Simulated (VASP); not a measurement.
**Run report: AlIn₃Sb₄, geometry relaxation (part 4 of 4)**

Continued. System: AlIn₃Sb₄ (8 atoms in the cell). Method: Kohn-Sham DFT of a periodic cell, PBEsol, VASP PAW PBE potentials, recommended, no spin polarisation (VASP 6.6.1); cutoff 200 eV, 8×8×4 k-mesh, Gaussian smearing of 0.02 eV. 

Geometry of the input (Å; fractional positions):
```
0.0000  -3.2606  -3.2606
3.2606  6.5212  -3.2606
6.5212  -3.2606  3.2606
In 0.7500  0.5000  0.2500
In 0.5000  -0.0000  0.5000
In 0.2500  0.5000  0.7500
Al 0.0000  0.0000  0.0000
Sb 0.8125  0.6250  0.9375
Sb 0.5625  0.1250  0.1875
Sb 0.3125  0.6250  0.4375
Sb 0.0625  0.1250  0.6875
```

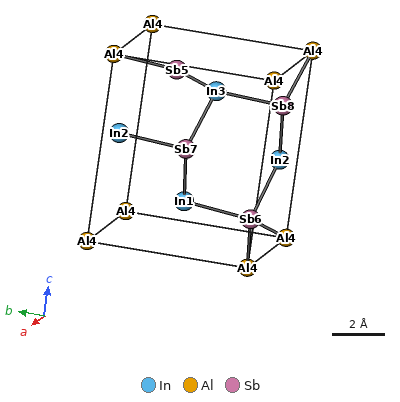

Figure 1. The geometry at step 12, counting from 0 (ball-and-stick view of the cell of the calculation, seen at an oblique angle; atoms are numbered from 1 in the order of the input).

Parts of OUTCAR, continued:
```
 val. band max:        5.3731308571   @ k =   0.0000   0.0000   0.0000
 cond. band min:       5.7416208497   @ k =   0.0000   0.0000   0.0000
 fundamental gap:      0.3684899926
 Fermi energy:         5.5022169597

 k-point     1 :       0.0000    0.0000    0.0000
  band No.  band energies     occupation
      1      -9.3218      2.00000
      2      -9.2997      2.00000
      3      -9.2643      2.00000
      4      -9.2512      2.00000
      5      -9.2377      2.00000
      6      -9.2114      2.00000
      7      -9.2098      2.00000
      8      -9.2010      2.00000
      9      -9.1876      2.00000
     10      -9.1778      2.00000
     11      -9.1763      2.00000
     12      -9.1379      2.00000
     13      -9.1213      2.00000
     14      -9.1202      2.00000
     15      -9.1168      2.00000
     16      -5.6693      2.00000
     17      -4.1879      2.00000
     18      -3.9817      2.00000
     19      -3.8744      2.00000
     20      -0.4978      2.00000
     21      -0.2271      2.00000
     22      -0.1114      2.00000
     23       2.4654      2.00000
     24       2.4942      2.00000
     25       3.3000      2.00000
     26       3.6153      2.00000
     27       4.2602      2.00000
     28       4.3221      2.00000
     29       5.2799      2.00000
     30       5.3453      2.00000
     31       5.3731      2.00000
     32       5.7416      0.00000
     33       6.0914      0.00000
     34       6.8882      0.00000
     35       7.2504      0.00000
     36       8.2924      0.00000
     37       8.3115      0.00000

 k-point     2 :       0.1250    0.0000    0.0000
  band No.  band energies     occupation
      1      -9.3222      2.00000
      2      -9.2975      2.00000
      3      -9.2656      2.00000
      4      -9.2519      2.00000
      5      -9.2335      2.00000
      6      -9.2131      2.00000
      7      -9.2094      2.00000
      8      -9.1989      2.00000
      9      -9.1893      2.00000
     10      -9.1789      2.00000
     11      -9.1748      2.00000
     12      -9.1355      2.00000
     13      -9.1240      2.00000
     14      -9.1209      2.00000
     15      -9.1180      2.00000
     16      -5.5585      2.00000
     17      -4.1317      2.00000
     18      -3.9487      2.00000
     19      -3.7913      2.00000
     20      -0.4222      2.00000
     21      -0.2568      2.00000
     22      -0.1198      2.00000
     23       2.3088      2.00000
     24       2.3936      2.00000
     25       3.0393      2.00000
     26       3.4222      2.00000
     27       3.5811      2.00000
     28       3.9994      2.00000
     29       4.1119      2.00000
     30       4.9784      2.00000
     31       5.1980      2.00000
     32       6.7196      0.00000
     33       6.8535      0.00000
     34       7.5777      0.00000
     35       7.9684      0.00000
     36       8.2134      0.00000
     37       8.5810      0.00000

 k-point     3 :       0.2500    0.0000    0.0000
  band No.  band energies     occupation
      1      -9.3228      2.00000
      2      -9.3018      2.00000
      3      -9.2680      2.00000
      4      -9.2613      2.00000
      5      -9.2317      2.00000
      6      -9.2105      2.00000
      7      -9.2017      2.00000
      8      -9.1979      2.00000
      9      -9.1920      2.00000
     10      -9.1824      2.00000
     11      -9.1749      2.00000
     12      -9.1317      2.00000
     13      -9.1302      2.00000
     14      -9.1233      2.00000
     15      -9.1212      2.00000
     16      -5.2378      2.00000
     17      -3.9780      2.00000
     18      -3.8332      2.00000
     19      -3.6572      2.00000
     20      -0.3891      2.00000
     21      -0.2969      2.00000
     22      -0.1480      2.00000
     23       1.9454      2.00000
     24       2.1239      2.00000
     25       2.4089      2.00000
     26       2.5849      2.00000
     27       2.9968      2.00000
     28       3.5662      2.00000
     29       3.6703      2.00000
     30       4.1958      2.00000
     31       4.8335      2.00000
     32       7.2273      0.00000
     33       7.4827      0.00000
     34       7.7522      0.00000
     35       8.2234      0.00000
     36       8.5412      0.00000
     37       8.6872      0.00000

 k-point     4 :       0.3750    0.0000    0.0000
  band No.  band energies     occupation
      1      -9.3250      2.00000
      2      -9.3106      2.00000
      3      -9.2756      2.00000
      4      -9.2629      2.00000
      5      -9.2275      2.00000
      6      -9.2049      2.00000
      7      -9.1978      2.00000
      8      -9.1953      2.00000
      9      -9.1903      2.00000
     10      -9.1831      2.00000
     11      -9.1747      2.00000
     12      -9.1337      2.00000
     13      -9.1272      2.00000
     14      -9.1265      2.00000
     15      -9.1209      2.00000
     16      -4.7498      2.00000
     17      -3.8263      2.00000
     18      -3.7503      2.00000
     19      -3.6206      2.00000
     20      -0.4507      2.00000
     21      -0.3449      2.00000
     22      -0.2094      2.00000
     23       1.1428      2.00000
     24       1.8669      2.00000
     25       2.1631      2.00000
     26       2.2329      2.00000
     27       3.0325      2.00000
     28       3.2845      2.00000
     29       3.3593      2.00000
     30       3.4777      2.00000
     31       4.3395      2.00000
     32       7.0537      0.00000
     33       7.6012      0.00000
     34       8.0853      0.00000
     35       8.4560      0.00000
     36       8.5403      0.00000
     37       8.7893      0.00000

 k-point     5 :       0.5000    0.0000    0.0000
  band No.  band energies     occupation
      1      -9.3238      2.00000
      2      -9.3123      2.00000
      3      -9.2777      2.00000
      4      -9.2615      2.00000
      5      -9.2258      2.00000
      6      -9.2019      2.00000
      7      -9.1962      2.00000
      8      -9.1929      2.00000
      9      -9.1884      2.00000
     10      -9.1821      2.00000
     11      -9.1735      2.00000
     12      -9.1333      2.00000
     13      -9.1283      2.00000
     14      -9.1235      2.00000
     15      -9.1195      2.00000
     16      -4.2266      2.00000
     17      -4.1668      2.00000
     18      -3.6596      2.00000
     19      -3.5822      2.00000
     20      -0.4472      2.00000
     21      -0.4304      2.00000
     22       0.1025      2.00000
     23       0.2473      2.00000
     24       2.0764      2.00000
     25       2.1373      2.00000
     26       2.6252      2.00000
     27       2.6706      2.00000
     28       2.9461      2.00000
     29       3.0119      2.00000
     30       3.7365      2.00000
     31       3.8326      2.00000
     32       7.5045      0.00000
     33       7.8126      0.00000
     34       7.8753      0.00000
     35       7.9546      0.00000
     36       8.7002      0.00000
     37       8.7503      0.00000

 [... the levels of 18 k-points are left out ...]

 k-point    24 :       0.2500    0.0000    0.2500
  band No.  band energies     occupation
      1      -9.3216      2.00000
      2      -9.3006      2.00000
      3      -9.2706      2.00000
      4      -9.2590      2.00000
      5      -9.2322      2.00000
      6      -9.2082      2.00000
      7      -9.2005      2.00000
      8      -9.1983      2.00000
      9      -9.1938      2.00000
     10      -9.1810      2.00000
     11      -9.1749      2.00000
     12      -9.1320      2.00000
     13      -9.1302      2.00000
     14      -9.1220      2.00000
     15      -9.1211      2.00000
     16      -5.0924      2.00000
     17      -4.2902      2.00000
     18      -3.9314      2.00000
     19      -3.4797      2.00000
     20      -0.5370      2.00000
     21      -0.1983      2.00000
     22       0.3778      2.00000
     23       1.6895      2.00000
     24       2.2203      2.00000
     25       2.3144      2.00000
     26       2.4436      2.00000
     27       2.5262      2.00000
     28       3.5040      2.00000
     29       4.2137      2.00000
     30       4.7136      2.00000
     31       4.7420      2.00000
     32       6.4337      0.00000
     33       7.0288      0.00000
     34       7.5281      0.00000
     35       8.9340      0.00000
     36       8.9715      0.00000
     37       9.1115      0.00000

 [... further k-points ...]

------------------------ aborting loop because EDIFF is reached ----------------------------------------

  FORCE on cell =-STRESS in cart. coord.  units (eV):
  Direction    XX          YY          ZZ          XY          YZ          ZX
  --------------------------------------------------------------------------------------
  -------------------------------------------------------------------------------------
  Total        0.0181596      0.0208200      0.0208200      0.0004572      0.0051760     -0.0004572
  in kB        0.1157970      0.1327612      0.1327612      0.0029152      0.0330052     -0.0029151
  external PRESSURE =       0.1271065 kB  Pullay stress =       0.0000000 kB

 VOLUME and BASIS-vectors are now :
 -----------------------------------------------------------------------------
  energy-cutoff  :      200.00
  volume of cell :      251.26
      direct lattice vectors                 reciprocal lattice vectors
     0.000000000 -3.155761706 -3.155761706     0.039620688 -0.118816464 -0.198064243
     3.154953235  6.309856810 -3.154095104     0.079241377  0.079247778 -0.079247778
     6.309621405 -3.154555857  3.154555857     0.118865636 -0.039625679  0.039625679

 POSITION                                       TOTAL-FORCE (eV/Angst)
 -----------------------------------------------------------------------------------
      3.10885     -0.00706     -3.14870         0.000287     -0.000149      0.000149
      3.15265     -3.14810     -0.00766        -0.000442      0.000031     -0.000031
      6.34484     -0.00483      0.00483        -0.000619      0.000564     -0.000564
      0.01200      0.00435     -0.00435        -0.001454     -0.000096      0.000096
      7.95764     -1.50832     -1.64745         0.001666      0.002015     -0.002015
      1.45856     -1.58194     -1.57382         0.000436     -0.002525      0.002525
      4.71582      1.56120     -1.56120         0.002786      0.000528     -0.000528
      4.79811     -1.62646      1.62646        -0.002660     -0.000367      0.000367
 -----------------------------------------------------------------------------------
    total drift:                                0.003482      0.001097     -0.001026

  FREE ENERGIE OF THE ION-ELECTRON SYSTEM (eV)
  ---------------------------------------------------
  free  energy   TOTEN  =       -32.1573082909 eV

  energy  without entropy=      -32.1573082909  energy(sigma->0) =      -32.15730829

 reached required accuracy - stopping structural energy minimisation
```

CONTCAR:
```
AlIn3Sb4
   1.00000000000000
     0.0000000000000000   -3.1557617061547911   -3.1557617061547911
     3.1549532345196196    6.3098568103972932   -3.1540951042425021
     6.3096214054434734   -3.1545558566793148    3.1545558566793144
  In              Al              Sb
     3     1     4
Direct
     0.7476586962380413    0.4953173924760820    0.2450458495382830
     0.5004735107082017    0.0009470214164035    0.4991842134624448
     0.2510037622105017    0.5020075244210035    0.7545665884628858
     0.0008199713140744    0.0016399426281486    0.0010810672324162
     0.8208001072356544    0.6416002144713090    0.9403767714958935
     0.5574671960190922    0.1149343920381848    0.1736946663829119
     0.3105658025925170    0.6211316051850340    0.4368209815043936
     0.0612109536819172    0.1224219073638344    0.6992298619207712

  0.00000000E+00  0.00000000E+00  0.00000000E+00
  0.00000000E+00  0.00000000E+00  0.00000000E+00
  0.00000000E+00  0.00000000E+00  0.00000000E+00
  0.00000000E+00  0.00000000E+00  0.00000000E+00
  0.00000000E+00  0.00000000E+00  0.00000000E+00
  0.00000000E+00  0.00000000E+00  0.00000000E+00
  0.00000000E+00  0.00000000E+00  0.00000000E+00
  0.00000000E+00  0.00000000E+00  0.00000000E+00
```

Trajectory as extended XYZ (Å, eV, eV/Å), 11 of the 24 frames kept, from step=0 to step=23:
```
8
Lattice="0.0000 -3.2606 -3.2606 3.2606 6.5212 -3.2606 6.5212 -3.2606 3.2606" Properties=species:S:1:pos:R:3:forces:R:3 step=0 energy=-31.39245
In    3.2606    0.0000   -3.2606    0.0076   0.0131  -0.0131
In    3.2606   -3.2606    0.0000    0.0008  -0.0173   0.0173
In    6.5212    0.0000    0.0000    0.0138   0.0123  -0.0123
Al    0.0000    0.0000    0.0000   -0.0282  -0.0057   0.0057
Sb    8.1515   -1.6303   -1.6303    0.3896   0.3907  -0.3907
Sb    1.6303   -1.6303   -1.6303   -0.7721   0.0015  -0.0015
Sb    4.8909    1.6303   -1.6303   -0.0029  -0.0084   0.0084
Sb    4.8909   -1.6303    1.6303    0.3914  -0.3862   0.3862
8
Lattice="0.0000 -3.1595 -3.1595 3.1590 6.3185 -3.1590 6.3179 -3.1591 3.1591" Properties=species:S:1:pos:R:3:forces:R:3 step=2 energy=-32.02885
In    3.1591    0.0000   -3.1595   -0.0300   0.0047  -0.0047
In    6.3179    3.1589   -3.1589    0.0055   0.0042  -0.0042
In    6.3181    0.0002   -0.0002    0.0371   0.0017  -0.0017
Al    9.4764   -0.0002   -3.1593   -0.0282  -0.0107   0.0107
Sb    7.9037   -1.5734   -1.5860    0.4523   0.4582  -0.4582
Sb    1.5671   -1.5797   -1.5798   -0.8809   0.0043  -0.0043
Sb    4.7384    1.5795   -1.5795   -0.0121  -0.0175   0.0175
Sb    4.7447   -1.5858    1.5858    0.4564  -0.4450   0.4450
8
Lattice="0.0000 -3.1545 -3.1545 3.1519 6.3049 -3.1504 6.3061 -3.1525 3.1525" Properties=species:S:1:pos:R:3:forces:R:3 step=5 energy=-32.14375
In    3.1490   -0.0008   -3.1537   -0.2964  -0.0494   0.0494
In    3.1537   -3.1532   -0.0013    0.0352   0.1654  -0.1654
In    6.3101   -0.0002    0.0002    0.1708  -0.0863   0.0863
Al    9.4543   -0.0035   -3.1510    0.1291  -0.0284   0.0284
Sb    7.9411   -1.5181   -1.6364   -0.0249  -0.0038   0.0038
Sb    1.4610   -1.5769   -1.5776    0.0536   0.0183  -0.0183
Sb    4.7274    1.5734   -1.5734   -0.0669  -0.0737   0.0737
Sb    4.7891   -1.6346    1.6346   -0.0006   0.0580  -0.0580
8
Lattice="0.0000 -3.1604 -3.1604 3.1598 6.3215 -3.1611 6.3210 -3.1614 3.1614" Properties=species:S:1:pos:R:3:forces:R:3 step=7 energy=-32.15169
In    3.1409   -0.0018   -3.1586   -0.1615  -0.0181   0.0181
In    3.1630   -3.1518   -0.0086   -0.0138   0.0644  -0.0644
In    6.3344   -0.0046    0.0046    0.0893  -0.0351   0.0351
Al    3.1625    3.1582   -6.3186    0.0531  -0.0114   0.0114
Sb    7.9601   -1.5195   -1.6409    0.0116   0.0063  -0.0063
Sb    1.4651   -1.5788   -1.5816    0.0156   0.0019  -0.0019
Sb    4.7352    1.5740   -1.5740   -0.0184  -0.0324   0.0324
Sb    4.8018   -1.6374    1.6374    0.0241   0.0244  -0.0244
8
Lattice="0.0000 -3.1561 -3.1561 3.1556 6.3125 -3.1564 6.3124 -3.1567 3.1567" Properties=species:S:1:pos:R:3:forces:R:3 step=9 energy=-32.15630
In    3.1214   -0.0041   -3.1520   -0.0358   0.0048  -0.0048
In    3.1593   -3.1398   -0.0164   -0.0303  -0.0097   0.0097
In    6.3345   -0.0085    0.0085    0.0311   0.0026  -0.0026
Al    3.1640    3.1521   -6.3083    0.0121   0.0047  -0.0047
Sb    7.9514   -1.5148   -1.6414    0.0171   0.0052  -0.0052
Sb    1.4608   -1.5760   -1.5802   -0.0094  -0.0129   0.0129
Sb    4.7260    1.5683   -1.5683   -0.0007  -0.0031   0.0031
Sb    4.7985   -1.6346    1.6346    0.0159   0.0084  -0.0084
8
Lattice="0.0000 -3.1559 -3.1559 3.1549 6.3098 -3.1539 6.3101 -3.1547 3.1547" Properties=species:S:1:pos:R:3:forces:R:3 step=12 energy=-32.15657
In    3.1166   -0.0050   -3.1509   -0.0028   0.0033  -0.0033
In    3.1572   -3.1378   -0.0181   -0.0161  -0.0213   0.0213
In    6.3351   -0.0088    0.0088    0.0211   0.0091  -0.0091
Al    0.0099   -0.0043    0.0043    0.0060   0.0081  -0.0081
Sb    7.9499   -1.5137   -1.6422    0.0103   0.0078  -0.0078
Sb    1.4593   -1.5762   -1.5797   -0.0134  -0.0116   0.0116
Sb    4.7240    1.5668   -1.5668   -0.0084  -0.0020   0.0020
Sb    4.7981   -1.6333    1.6333    0.0031   0.0066  -0.0066
8
Lattice="0.0000 -3.1566 -3.1566 3.1551 6.3096 -3.1530 6.3101 -3.1541 3.1541" Properties=species:S:1:pos:R:3:forces:R:3 step=14 energy=-32.15675
In    3.1151   -0.0051   -3.1515    0.0054  -0.0069   0.0069
In    3.1552   -3.1393   -0.0173    0.0079  -0.0145   0.0145
In    6.3376   -0.0081    0.0081    0.0117   0.0075  -0.0075
Al    0.0107   -0.0037    0.0037    0.0017   0.0098  -0.0098
Sb    7.9514   -1.5131   -1.6435    0.0033   0.0097  -0.0097
Sb    1.4579   -1.5777   -1.5789   -0.0007  -0.0036   0.0036
Sb    4.7236    1.5664   -1.5664   -0.0194  -0.0110   0.0110
Sb    4.7990   -1.6324    1.6324   -0.0098   0.0091  -0.0091
8
Lattice="0.0000 -3.1557 -3.1557 3.1546 6.3103 -3.1546 6.3096 -3.1552 3.1552" Properties=species:S:1:pos:R:3:forces:R:3 step=16 energy=-32.15696
In    3.1133   -0.0045   -3.1512   -0.0067  -0.0102   0.0102
In    3.1534   -3.1421   -0.0137    0.0103  -0.0053   0.0053
In    6.3403   -0.0071    0.0071   -0.0089   0.0029  -0.0029
Al    0.0116   -0.0022    0.0022   -0.0099   0.0137  -0.0137
Sb    7.9524   -1.5113   -1.6444    0.0094   0.0036  -0.0036
Sb    1.4565   -1.5787   -1.5770    0.0203   0.0002  -0.0002
Sb    4.7210    1.5654   -1.5654   -0.0100  -0.0144   0.0144
Sb    4.7989   -1.6316    1.6316   -0.0045   0.0095  -0.0095
8
Lattice="0.0000 -3.1557 -3.1557 3.1538 6.3091 -3.1534 6.3075 -3.1541 3.1541" Properties=species:S:1:pos:R:3:forces:R:3 step=18 energy=-32.15718
In    3.1100   -0.0063   -3.1493   -0.0078  -0.0019   0.0019
In    3.1519   -3.1452   -0.0104    0.0024  -0.0033   0.0033
In    6.3412   -0.0049    0.0049   -0.0016  -0.0084   0.0084
Al    0.0113    0.0009   -0.0009    0.0069   0.0161  -0.0161
Sb    7.9533   -1.5085   -1.6471   -0.0022  -0.0108   0.0108
Sb    1.4569   -1.5803   -1.5754    0.0074  -0.0040   0.0040
Sb    4.7161    1.5618   -1.5618   -0.0030   0.0054  -0.0054
Sb    4.7971   -1.6285    1.6285   -0.0021   0.0070  -0.0070
8
Lattice="0.0000 -3.1565 -3.1565 3.1552 6.3109 -3.1544 6.3097 -3.1549 3.1549" Properties=species:S:1:pos:R:3:forces:R:3 step=21 energy=-32.15729
In    3.1097   -0.0069   -3.1496   -0.0028  -0.0001   0.0001
In    3.1528   -3.1478   -0.0087   -0.0010  -0.0023   0.0023
In    6.3447   -0.0046    0.0046   -0.0006  -0.0037   0.0037
Al    0.0117    0.0032   -0.0032    0.0031   0.0060  -0.0060
Sb    7.9574   -1.5085   -1.6480   -0.0005  -0.0042   0.0042
Sb    1.4582   -1.5816   -1.5749    0.0024  -0.0043   0.0043
Sb    4.7163    1.5614   -1.5614    0.0026   0.0058  -0.0058
Sb    4.7986   -1.6273    1.6273   -0.0032   0.0027  -0.0027
8
Lattice="0.0000 -3.1558 -3.1558 3.1550 6.3099 -3.1541 6.3096 -3.1546 3.1546" Properties=species:S:1:pos:R:3:forces:R:3 step=23 energy=-32.15731
In    3.1088   -0.0071   -3.1487    0.0003  -0.0001   0.0001
In    3.1527   -3.1481   -0.0077   -0.0004   0.0000   0.0000
In    6.3448   -0.0048    0.0048   -0.0006   0.0006  -0.0006
Al    0.0120    0.0043   -0.0043   -0.0015  -0.0001   0.0001
Sb    7.9576   -1.5083   -1.6474    0.0017   0.0020  -0.0020
Sb    1.4586   -1.5819   -1.5738    0.0004  -0.0025   0.0025
Sb    4.7158    1.5612   -1.5612    0.0028   0.0005  -0.0005
Sb    4.7981   -1.6265    1.6265   -0.0027  -0.0004   0.0004
```

Results in brief:

| quantity | value |
| --- | --- |
| outcome | converged |
| space group (tolerance 0.01 Å) | Cm (8) |
| electrons treated | 62 |
| free energy | −32.1573 eV |
| Fermi energy | 5.502 eV |
| gap on the k-point mesh | 0.37 eV |
| pressure | 0.01 GPa |
| final volume | 251.26 Å³ |
| largest force (length of the vector) at the end | 0.004 eV/Å |
| final cell | a = 4.463 Å, b = 7.728 Å, c = 7.727 Å, α = 99.59°, β = 90.00°, γ = 106.78° |
| wall time | 13 min (CPU time 27 min) |
| peak memory | 0.3 GiB |

Remarks:

The volume changed by more than 5 % on the plane waves of the start, so the result carries a basis error; a second relaxation from the end is advised.

Hardware used: 2 MPI ranks of Intel Xeon Platinum 8488C (Sapphire Rapids). The host was shared with other jobs.

Follow-up:

A setting needs another look in the VASP run above. ENCUT = 200 eV lies below the default cutoff (ENMAX) of the In_d potential. An incomplete basis shows most in the stress, where it acts as a false pressure (Pulay stress), and so also in a relaxed cell. The usual choice for stresses is about 1.3 times the largest ENMAX.

So the calculation was run again with this line in the INCAR, all else as before:

```
ENCUT = 320
```

|  | first run | second run |
| --- | --- | --- |
| relaxed volume per atom (Å³) | 31.41 | 33.06 |
| relaxed length of the first cell vector (Å) | 4.463 | 4.540 |
| relaxed length of the second cell vector (Å) | 7.728 | 7.860 |
| relaxed length of the third cell vector (Å) | 7.727 | 7.862 |
| gap on the k mesh (eV) | 0.37 | 0.06 |

With the change the relaxed volume per atom grows by 1.65 Å³ (5.3 %) and the gap falls by 0.31 eV. As far as this setting goes, the second run's values are the better ones. The other settings and the input cell are as before, and weren't tested.

Both runs used VASP 6.6.1, the later one in a build with local bug fixes that don't change this comparison. The second took 22 min on one core of an Intel Xeon 6975P-C, on a shared host.

Launch command:

```sh
cat potpaw_PBE.64/In_d/POTCAR potpaw_PBE.64/Al/POTCAR potpaw_PBE.64/Sb/POTCAR > POTCAR
mpirun -np 2 vasp_std > vasp.out
```
